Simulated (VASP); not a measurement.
# As (grey arsenic): structure and properties in VASP, part 2 of 3

What structure does As (grey arsenic) take at this level, and what are its properties? The start is a cell from a database of measured crystal structures.

VASP 6.6.1; PBEsol; plane waves and PAW (As).

So far. Step 2 (Full relaxation (PBEsol)): It ends with a largest force of 0.005 eV/Å and a pressure of 0.04 GPa. The volume lies -2.2 % from that of the database's start, which holds the thermal and zero-point expansion of its experiment. Step 3 (Second relaxation): It ends with a largest force of 0.005 eV/Å and a pressure of 0.04 GPa. The volume moved by under 0.01 %: the run met its threshold at the first step. The relaxed cell has a = 3.789, c = 10.161 Å (conventional setting).

The database entry behind the starting cell differs from later determinations by our own check (old inner coordinate), so it need not match the best structure at ambient conditions.

### Step 4. Single point with fields (PBEsol)

The relaxed cell gets a fresh self-consistent run, on a basis set for its own volume, to fix the density and to check the remaining stress.

Contents of INCAR:

```
SYSTEM = As
PREC = Accurate
ENCUT = 400
EDIFF = 1E-06
NELM = 100
ISMEAR = 0
SIGMA = 0.05
LREAL = .FALSE.
ALGO = Normal
GGA = PS
NBANDS = 11
LORBIT = 11
LWAVE = .FALSE.
LCHARG = .TRUE.
ISIF = 2
LELF = .TRUE.
LVHAR = .TRUE.
```

Contents of POSCAR:

```
As
1.0
    1.8945330176      1.0938091477      3.3870396653
   -1.8945330176      1.0938091477      3.3870396653
    0.0000000000     -2.1876182954      3.3870396653
As
2
Direct
    0.7707513570      0.7707513570      0.7707513570
    0.2292486430      0.2292486430      0.2292486430
```

Contents of KPOINTS:

```
Automatic mesh
0
Gamma
6 6 6
0 0 0
```

PAW data sets: As (PBE family, release 64).

On the command line:

```bash
> mpirun -np 2 vasp_std
```

What it wrote:

```text
[banner, memory and clock lines left out]
running    2 mpi-ranks, on    1 nodes
 distrk:  each k-point on    2 cores,    1 groups
 distr:  one band on    1 cores,    2 groups

 POSCAR found type information on POSCAR As
 POSCAR found :  1 types and       2 ions
 [... a notice as in an earlier step ...]

 LDA part: xc-table for (Slater+PW92), standard interpolation
|                                                                             |
|           W    W    AA    RRRRR   N    N  II  N    N   GGGG   !!!           |
|           W    W   A  A   R    R  NN   N  II  NN   N  G    G  !!!           |
|           W    W  A    A  R    R  N N  N  II  N N  N  G       !!!           |
|           W WW W  AAAAAA  RRRRR   N  N N  II  N  N N  G  GGG   !            |
|           WW  WW  A    A  R   R   N   NN  II  N   NN  G    G                |
|           W    W  A    A  R    R  N    N  II  N    N   GGGG   !!!           |
|                                                                             |
|     The number of bands has been changed from the values supplied in [...]  |
|     The orbitals not found in the WAVECAR file will be initialized with     |
|     random numbers, which is usually adequate. For correlated               |
|     calculations, however, you should redo the groundstate calculation.     |
|     I found NBANDS = 11. Now, NBANDS = 12.                                  |
|                                                                             |

 POSCAR, INCAR and KPOINTS ok, starting setup
 FFT: planning ... GRIDC
 FFT: planning ... GRID_SOFT
 FFT: planning ... GRID
 WAVECAR not read
 entering main loop
       N       E                     dE             d eps       ncg     rms          rms(c)
DAV:   1     0.217613217022E+02    0.21761E+02   -0.36719E+03   768   0.565E+02
DAV:   2    -0.914843355820E+01   -0.30910E+02   -0.29874E+02  1020   0.999E+01
DAV:   3    -0.102761555284E+02   -0.11277E+01   -0.11238E+01   952   0.198E+01
DAV:   4    -0.102801695029E+02   -0.40140E-02   -0.40138E-02   868   0.143E+00
DAV:   5    -0.102801791103E+02   -0.96075E-05   -0.96075E-05   976   0.708E-02    0.336E+00
DAV:   6    -0.102614489930E+02    0.18730E-01   -0.41367E-03   848   0.369E-01    0.199E+00
DAV:   7    -0.102511481231E+02    0.10301E-01   -0.89744E-03   892   0.558E-01    0.649E-02
DAV:   8    -0.102511887850E+02   -0.40662E-04   -0.15861E-04   896   0.794E-02    0.186E-02
DAV:   9    -0.102511977614E+02   -0.89764E-05   -0.12989E-05   936   0.222E-02    0.606E-03
DAV:  10    -0.102511972872E+02    0.47420E-06   -0.12975E-06   600   0.601E-03
   1 F= -.10251197E+02 E0= -.10250805E+02  d E =-.783597E-03
```

It took 3.6 s on 2 MPI ranks of Intel Xeon 6975P-C (Granite Rapids), shared host; peak memory 0.24 GiB; 5.2 s of CPU time.

Parts of OUTCAR (step 4):

```text
The static configuration has the point symmetry D_3d.

 Found     32 irreducible k-points:

   k-points           NKPTS =     32   k-points in BZ     NKDIM =     32   number of bands    NBANDS=     12

   NELECT =      10.0000    total number of electrons

 E-fermi :   5.5741

 k-point     2 :       0.1667    0.0000   -0.0000
  band No.  band energies     occupation
      1      -9.1938      2.00000
      2      -1.4064      2.00000
      3       3.1099      2.00000
      4       3.2820      2.00000
      5       3.8248      2.00000
      6       7.4727      0.00000
      7       7.9589      0.00000
      8       8.0567      0.00000
      9      11.1059      0.00000
     10      11.8704      0.00000
    ...

 k-point     3 :       0.3333    0.0000    0.0000
  band No.  band energies     occupation
      1      -8.1029      2.00000
      2      -3.8343      2.00000
      3       3.0066      2.00000
      4       3.0171      2.00000
      5       4.4740      2.00000
      6       6.2553      0.00000
      7       6.5979      0.00000
      8       6.9881      0.00000
      9      12.4572      0.00000
     10      13.4045      0.00000
    ...

  Total        0.0108976      0.0108976      0.0123242      0.0000000     -0.0000000      0.0000000
  in kB        0.4145986      0.4145986      0.4688705      0.0000000     -0.0000000      0.0000000
  external PRESSURE =       0.4326893 kB  Pullay stress =       0.0000000 kB

 POSITION                                       TOTAL-FORCE (eV/Angst)
 -----------------------------------------------------------------------------------
      0.00000      0.00000      7.83170         0.000000     -0.000000      0.004566
      0.00000      0.00000      2.32942         0.000000      0.000000     -0.004566
 -----------------------------------------------------------------------------------
    total drift:                                0.000000     -0.000000     -0.000000

  FREE ENERGIE OF THE ION-ELECTRON SYSTEM (eV)
  ---------------------------------------------------
  free  energy   TOTEN  =       -10.2511972872 eV

  energy  without entropy=      -10.2504136906  energy(sigma->0) =      -10.25080549

[... 10 parts as in an earlier step ...]

[... 3 further parts left out ...]
```

Numbers from this step:

```
SCF cycles : 10
bands      : 12
pressure   : 0.04327 GPa
```

Valence electrons inside each PAW sphere by angular momentum. Sphere charges, by row:

| atom | s (e) | p (e) | d (e) | tot (e) |
| --- | --- | --- | --- | --- |
| As1 | 1.305 | 1.345 | 0.05 | 2.701 |
| As2 | 1.305 | 1.345 | 0.05 | 2.701 |

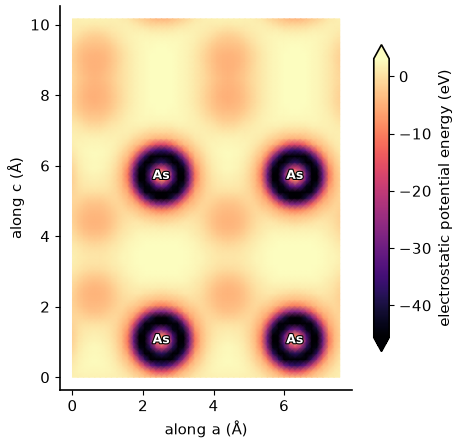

Electrostatic potential energy in the ac plane of the conventional cell at fractional y = 0.333, with atoms of As within 0.2 Å of it. With pseudopotentials it is smooth inside the atoms' cores, unlike the true potential.

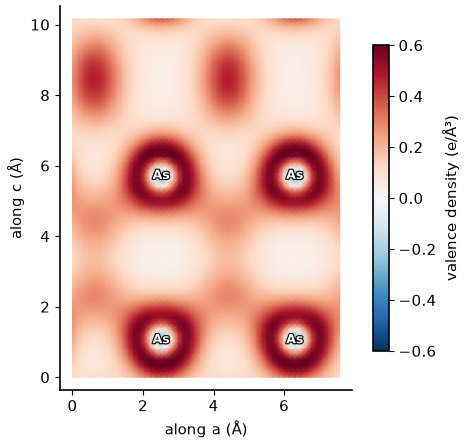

Valence density in the ac plane of the conventional cell at fractional y = 0.333, with atoms of As within 0.2 Å of it. It is the smooth field of the valence electrons, not physical close to the nuclei.

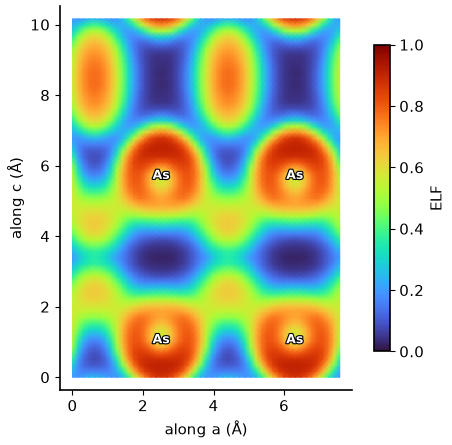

ELF in the ac plane of the conventional cell at fractional y = 0.333, with atoms of As within 0.2 Å of it. It is the smooth field of the valence electrons, not physical close to the nuclei.

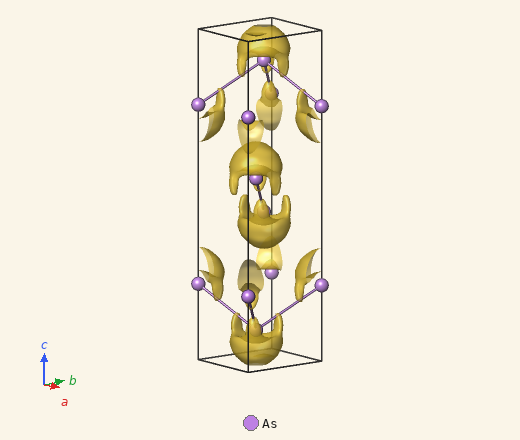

Surface of ELF = 0.82. Bonds to atoms that aren't drawn are left out.

In this run the pressure is 0.04 GPa, small enough to go on.

### Step 5. Bands along the symmetry lines (PBEsol)

Levels along the symmetry lines show where the bands peak and cross; KPOINTS_OPT computes them in the converged potential.

Contents of INCAR:

```
SYSTEM = As
PREC = Accurate
ENCUT = 400
EDIFF = 1E-06
NELM = 100
ISMEAR = 0
SIGMA = 0.05
LREAL = .FALSE.
ALGO = Normal
GGA = PS
NBANDS = 17
LORBIT = 11
LWAVE = .FALSE.
LCHARG = .FALSE.
KPAR = 2
```

POSCAR is that of step 4.

KPOINTS is that of step 4.

Contents of KPOINTS_OPT:

```
Line mode
16
Line-mode
Reciprocal
  0.00000000   0.00000000   0.00000000 GAMMA
  0.50000000   0.00000000   0.00000000 L

  0.50000000   0.00000000   0.00000000 L
  0.50000000   0.23619331  -0.23619331 B1

  0.76380669   0.50000000   0.23619331 B
  0.50000000   0.50000000   0.50000000 Z

  0.50000000   0.50000000   0.50000000 Z
  0.00000000   0.00000000   0.00000000 GAMMA

  0.00000000   0.00000000   0.00000000 GAMMA
  0.36809666   0.00000000  -0.36809666 X

  0.63190334   0.36809666   0.00000000 Q
  0.50000000   0.50000000   0.00000000 F

  0.50000000   0.50000000   0.00000000 F
  0.63190334   0.63190334   0.23619331 P1

  0.63190334   0.63190334   0.23619331 P1
  0.50000000   0.50000000   0.50000000 Z

  0.50000000   0.00000000   0.00000000 L
  0.76380669   0.36809666   0.36809666 P
```

On the command line:

```bash
> mpirun -np 2 vasp_std
```

What it wrote:

```text
[... set-up lines as in an earlier step ...]
 entering main loop
       N       E                     dE             d eps       ncg     rms          rms(c)
DAV:   1     0.219519341068E+02    0.21952E+02   -0.34835E+03  1096   0.401E+02
DAV:   2    -0.911538583562E+01   -0.31067E+02   -0.29664E+02  1438   0.848E+01
DAV:   3    -0.102765916544E+02   -0.11612E+01   -0.11573E+01  1342   0.156E+01
DAV:   4    -0.102801728538E+02   -0.35812E-02   -0.35810E-02  1352   0.101E+00
DAV:   5    -0.102801791299E+02   -0.62761E-05   -0.62756E-05  1397   0.437E-02    0.336E+00
DAV:   6    -0.102614469515E+02    0.18732E-01   -0.35178E-03  1247   0.260E-01    0.199E+00
DAV:   7    -0.102511446236E+02    0.10302E-01   -0.78394E-03  1285   0.396E-01    0.641E-02
DAV:   8    -0.102511889082E+02   -0.44285E-04   -0.17454E-04  1277   0.623E-02    0.183E-02
DAV:   9    -0.102511977029E+02   -0.87947E-05   -0.11011E-05  1358   0.152E-02    0.583E-03
DAV:  10    -0.102511972675E+02    0.43543E-06   -0.82713E-07   970   0.392E-03
   1 F= -.10251197E+02 E0= -.10250805E+02  d E =-.783597E-03
 Start KPOINTS_OPT (optional k-point list driver)
k-point batch [1-32\144]
       N       E                     dE             ncg
DAV:   1     0.854750812272E+03   -0.62458E+04     1096
DAV:   2    -0.145359920124E+03   -0.10001E+04     1437
DAV:   3    -0.186306547025E+03   -0.40947E+02     1355
DAV:   4    -0.186424573340E+03   -0.11803E+00     1372
DAV:   5    -0.186424754852E+03   -0.18151E-03     1425
DAV:   6    -0.186424755302E+03   -0.45034E-06     1162
[...]
k-point batch [129-144\144]
       N       E                     dE             ncg
DAV:   1     0.487070178088E+04   -0.42815E+04      544
DAV:   2     0.438657827047E+04   -0.48412E+03      749
DAV:   3     0.436899498290E+04   -0.17583E+02      663
DAV:   4     0.436893974686E+04   -0.55236E-01      749
DAV:   5     0.436893964676E+04   -0.10009E-03      640
DAV:   6     0.436893964647E+04   -0.29331E-06      574
```

Wall time 11 s (2 MPI ranks); peak memory 0.31 GiB.

Parts of OUTCAR (step 5):

```text
   k-points           NKPTS =     32   k-points in BZ     NKDIM =     32   number of bands    NBANDS=     17

   NELECT =      10.0000    total number of electrons

 E-fermi :   5.5741

 k-point     1 :       0.0000    0.0000    0.0000
  band No.  band energies     occupation
      1      -9.5666      2.00000
      2      -0.0743      2.00000
      3       3.1816      2.00000
      4       3.4595      2.00000
      5       3.4595      2.00000
      6       7.5132      0.00000
      7       8.6058      0.00000
      8       8.6058      0.00000
      9      12.0355      0.00000
     10      12.0355      0.00000
    ...

  Total        0.0110990      0.0110990      0.0122566      0.0000000     -0.0000000      0.0000000
  in kB        0.4222603      0.4222603      0.4663006      0.0000000     -0.0000000      0.0000000
  external PRESSURE =       0.4369404 kB  Pullay stress =       0.0000000 kB

 POSITION                                       TOTAL-FORCE (eV/Angst)
 -----------------------------------------------------------------------------------
      0.00000      0.00000      7.83170         0.000000      0.000000      0.004619
      0.00000      0.00000      2.32942         0.000000      0.000000     -0.004619
 -----------------------------------------------------------------------------------
    total drift:                                0.000000     -0.000000     -0.000000

  FREE ENERGIE OF THE ION-ELECTRON SYSTEM (eV)
  ---------------------------------------------------
  free  energy   TOTEN  =       -10.2511972675 eV

  energy  without entropy=      -10.2504136708  energy(sigma->0) =      -10.25080547

[... 8 parts as in an earlier step ...]

[... 8 further parts left out ...]
```

Spin-orbit coupling is off here; it would split degenerate levels.

Numbers from this step:

```
bands    : 17
pressure : 0.04369 GPa
```

Electronic bands along the path, in eV, zero at the Fermi level; # counts the bands kept:

```csv
point,#1,#2,#3,#4,#5,#6,#7,#8
Γ,-5.65,-2.39,-2.11,-2.11,1.94,3.03,3.03,6.46
L,-11.29,-2.67,-2.48,-0.40,-0.33,0.25,0.95,9.22
B1,-10.64,-6.01,-5.69,-1.13,1.02,5.31,5.42,7.00
jump to B,-10.64,-6.01,-5.69,-1.13,1.02,5.31,5.42,7.00
Z,-10.31,-1.78,-1.78,-0.77,0.39,0.39,1.56,8.26
Γ,-5.65,-2.39,-2.11,-2.11,1.94,3.03,3.03,6.46
X,-10.82,-6.35,-3.69,-3.57,3.26,3.55,5.06,6.56
jump to Q,-10.82,-6.35,-3.69,-3.57,3.26,3.55,5.06,6.56
F,-9.60,-6.30,-4.35,-4.31,1.46,5.63,6.70,7.59
P1,-10.21,-6.37,-3.86,-3.18,2.45,3.75,5.82,6.69
Z,-10.31,-1.78,-1.78,-0.77,0.39,0.39,1.56,8.26
jump to L,-11.29,-2.67,-2.48,-0.40,-0.33,0.25,0.95,9.22
P,-10.21,-6.37,-3.86,-3.18,2.45,3.75,5.82,6.69
```

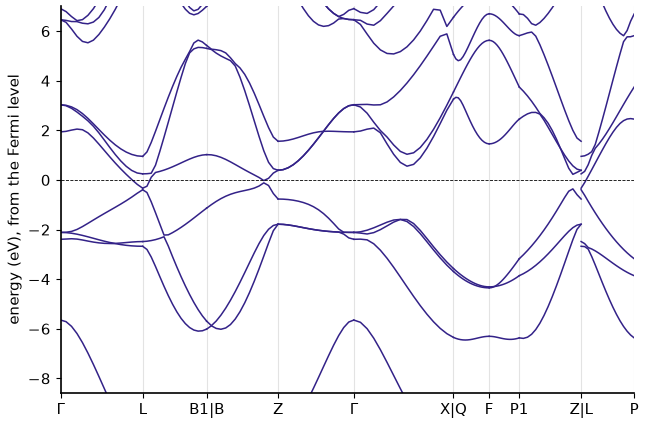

Electronic bands along the path.

There is no gap at this level.

### Step 6. Total and projected DOS (PBEsol)

A density of states needs more k-points than a total energy; ISMEAR = -5 takes tetrahedra, and LORBIT projects the states on the PAW spheres. The mesh is finer than in the run before.

INCAR: that of step 5 with these lines changed.

```diff
@@ -5,3 +5,3 @@
 NELM = 100
-ISMEAR = 0
+ISMEAR = -5
 SIGMA = 0.05
@@ -15 +15,2 @@
 KPAR = 2
+NEDOS = 2001
```

POSCAR is that of step 5.

Contents of KPOINTS:

```
Automatic mesh
0
Gamma
9 9 9
0 0 0
```

On the command line:

```bash
> mpirun -np 2 vasp_std
```

What it wrote:

```text
[... set-up lines as in an earlier step ...]
 entering main loop
       N       E                     dE             d eps       ncg     rms          rms(c)
DAV:   1     0.225340300107E+02    0.22534E+02   -0.34014E+03  2890   0.396E+02
DAV:   2    -0.909474942588E+01   -0.31629E+02   -0.30344E+02  3866   0.859E+01
DAV:   3    -0.102490859181E+02   -0.11543E+01   -0.11512E+01  3436   0.154E+01
DAV:   4    -0.102527295759E+02   -0.36437E-02   -0.36435E-02  3691   0.101E+00
DAV:   5    -0.102527358818E+02   -0.63059E-05   -0.63058E-05  3574   0.436E-02    0.336E+00
DAV:   6    -0.102330095649E+02    0.19726E-01   -0.43989E-03  3415   0.275E-01    0.199E+00
DAV:   7    -0.102224768602E+02    0.10533E-01   -0.92984E-03  3365   0.410E-01    0.665E-02
DAV:   8    -0.102225014895E+02   -0.24629E-04   -0.27690E-04  3343   0.768E-02    0.233E-02
DAV:   9    -0.102225137953E+02   -0.12306E-04   -0.21313E-05  3594   0.207E-02    0.870E-03
DAV:  10    -0.102225133205E+02    0.47487E-06   -0.14526E-06  2877   0.528E-03
   1 F= -.10222513E+02 E0= -.10222513E+02  d E =0.000000E+00
```

The job ended after 8.8 s (2 MPI ranks; peak memory 0.31 GiB; 15 s of CPU time).

Parts of OUTCAR (step 6):

```text
   k-points           NKPTS =     85   k-points in BZ     NKDIM =     85   number of bands    NBANDS=     17

   NELECT =      10.0000    total number of electrons

 E-fermi :   5.4514

 k-point     1 :       0.0000    0.0000    0.0000
  band No.  band energies     occupation
      1      -9.5686      2.00000
      2      -0.0677      2.00000
      3       3.1875      2.00000
      4       3.4569      2.00000
      5       3.4569      2.00000
      6       7.5013      0.00000
      7       8.6030      0.00000
      8       8.6030      0.00000
      9      12.0400      0.00000
     10      12.0400      0.00000
    ...

  Total        0.0376779      0.0376779     -0.0040005      0.0000000     -0.0000000      0.0000000
  in kB        1.4334475      1.4334475     -0.1521975      0.0000000     -0.0000000      0.0000000
  external PRESSURE =       0.9048992 kB  Pullay stress =       0.0000000 kB

 POSITION                                       TOTAL-FORCE (eV/Angst)
 -----------------------------------------------------------------------------------
      0.00000      0.00000      7.83170         0.000000      0.000000     -0.119583
      0.00000      0.00000      2.32942         0.000000     -0.000000      0.119583
 -----------------------------------------------------------------------------------
    total drift:                                0.000000     -0.000000     -0.000000

  FREE ENERGIE OF THE ION-ELECTRON SYSTEM (eV)
  ---------------------------------------------------
  free  energy   TOTEN  =       -10.2225133205 eV

  energy  without entropy=      -10.2225133205  energy(sigma->0) =      -10.22251332

[... 6 parts as in an earlier step ...]

[... 10 further parts left out ...]
```

This mesh shows a gap, but another run on the same cell finds none, so it misses the points where the bands meet. On this mesh force components of up to 0.12 eV/Å appear, so the relaxed positions are not converged with the sampling.

Numbers from this step:

| Quantity | Value |
| --- | --- |
| irreducible k-points | 85 |
| free energy (TOTEN) | -10.22 eV |
| Fermi energy | 5.451 eV |
| pressure | 0.09049 GPa |

The density of states has structure finer than the step of the table below, so its rows give means over 1 eV, whole bins alone (the curve runs from -12.0 to 7.98 eV). Peaks (eV: height): total 1.3: 1.80, 2.3: 1.78, 5.5: 1.45, 6.8: 1.78; As p -2.7: 0.627, 1.3: 0.711, 2.3: 0.673, 3.3: 0.599; As s -9.8: 0.728, 1.1: 0.148; As d 2.3: 0.103, 4.3: 0.0761, 5.5: 0.136, 6.7: 0.201.

States under -12.0 eV and over 8.0 eV are left out. Density of states against energy, zero at the valence-band top; means over each step; values in states/eV/cell:

```
energy (eV)   total     As p    As s     As d
        -11   0.320   0.0183   0.184  0.00149
        -10   0.889   0.0513   0.518  0.00504
         -9   0.483   0.0307   0.291  0.00272
         -8   0.215   0.0151   0.135   9.5e-4
         -7  0.0960  0.00660  0.0641   1.6e-4
         -6   0.563    0.197  0.0323  0.00293
         -5   0.798    0.308  0.0223  0.00778
         -4    1.26    0.528  0.0339   0.0152
         -3    1.34    0.584  0.0503   0.0208
         -2    1.18    0.527  0.0656   0.0205
         -1   0.793    0.330  0.0763   0.0159
          0   0.111   0.0420  0.0147  0.00259
          1    1.15    0.444   0.101   0.0426
          2    1.54    0.595  0.0795   0.0795
          3    1.11    0.502  0.0441   0.0533
          4    1.13    0.511  0.0327   0.0639
          5   0.804    0.350  0.0184   0.0536
          6    1.25    0.403  0.0199    0.113
          7    1.16    0.296  0.0127    0.140
```

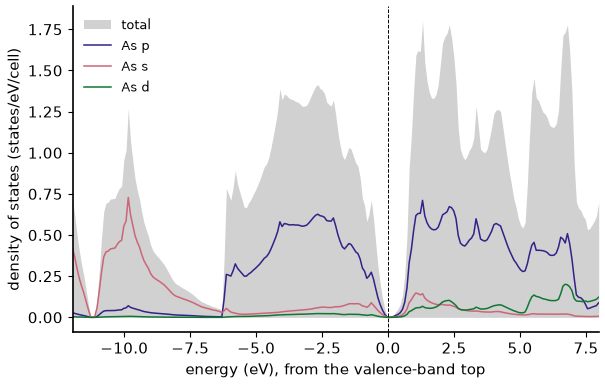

Density of states against energy.

Force by atom:

```
atom  x (eV/Å)  y (eV/Å)  z (eV/Å)   size
 As1     0.000     0.000    -0.120  0.120
 As2     0.000     0.000     0.120  0.120
```

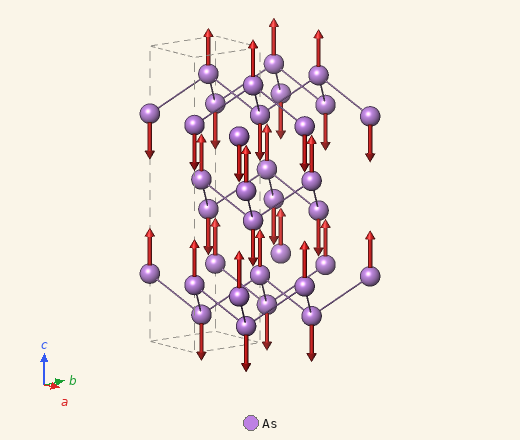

Force as arrows, the longest 0.120 eV/Å. Bonds to atoms that aren't drawn are left out. 2×2×1 conventional cells are drawn. Some periodic images of atoms are drawn too.

### Rerun: a gap that belongs to the k mesh

The gap of the density-of-states run in step 6 is read on a 9×9×9 mesh. A mesh only samples the bands, so where they touch or overlap between its points it shows a gap that is too wide, or isn't there at all.

The rerun has a denser mesh, with multiples of six so that it holds the zone's halves and thirds. Changes to INCAR:

```diff
-KPAR = 2
+KPAR = 4
```

KPOINTS:

```
Automatic mesh
0
Gamma
42 42 42
0 0 0
```

KPAR shares the k points among the ranks. Started by `mpirun -np 4 vasp_std`, it ends with:

```text
DAV:   8    -0.102106752904E+02   -0.88376E-05   -0.32911E-04263744   0.838E-02    0.248E-02
DAV:   9    -0.102106878400E+02   -0.12550E-04   -0.24470E-05282131   0.222E-02    0.101E-02
DAV:  10    -0.102106878423E+02   -0.22972E-08   -0.14577E-06234169   0.539E-03
   1 F= -.10210688E+02 E0= -.10210688E+02  d E =0.000000E+00
```

Before and after:

| run | k mesh | gap (eV) | wall time |
| --- | --- | --- | --- |
| first run | 9×9×9 | 0.094 | 8.8 s |
| the same again | 9×9×9 | 0.094 | 9.5 s |
| test | 18×18×18 | 0.000 | 65 s |
| test | 30×30×30 | 0.000 | 4 min |
| rerun | 42×42×42 | 0.000 | 10 min |

The last step of the series changes these results by at most 0.001 eV, which is about how well the rerun is converged in this setting. The first run was on 2 MPI ranks of Intel Xeon 6975P-C (Granite Rapids), shared host. The new runs used another build of VASP 6.6.1, on 4 MPI ranks of AMD EPYC (Zen 3) in a virtual machine, shared host.

The gap goes from 0.094 to 0.000 eV. So there is no gap. These values supersede the first ones. Other numbers and conclusions above still rest on the first settings, and may be off too.

(Continued in part 3 of 3.)

[Lines on the potential files, build, host, timing and source positions are cut from VASP's logs without a mark.]

[Logs are printed without paths, hosts, clocks, repeated set-up lines and the standing remarks that a program may print on its own settings, such as how far it seeks lower states.]

[Hosts, paths, dates, database ids (printed as entryN), source tags and the programs' standing remarks are cut or masked in the printed files.]

[In band tables of VASP the shares of atoms and orbitals are scaled to a sum of 1 inside the atoms' spheres.]
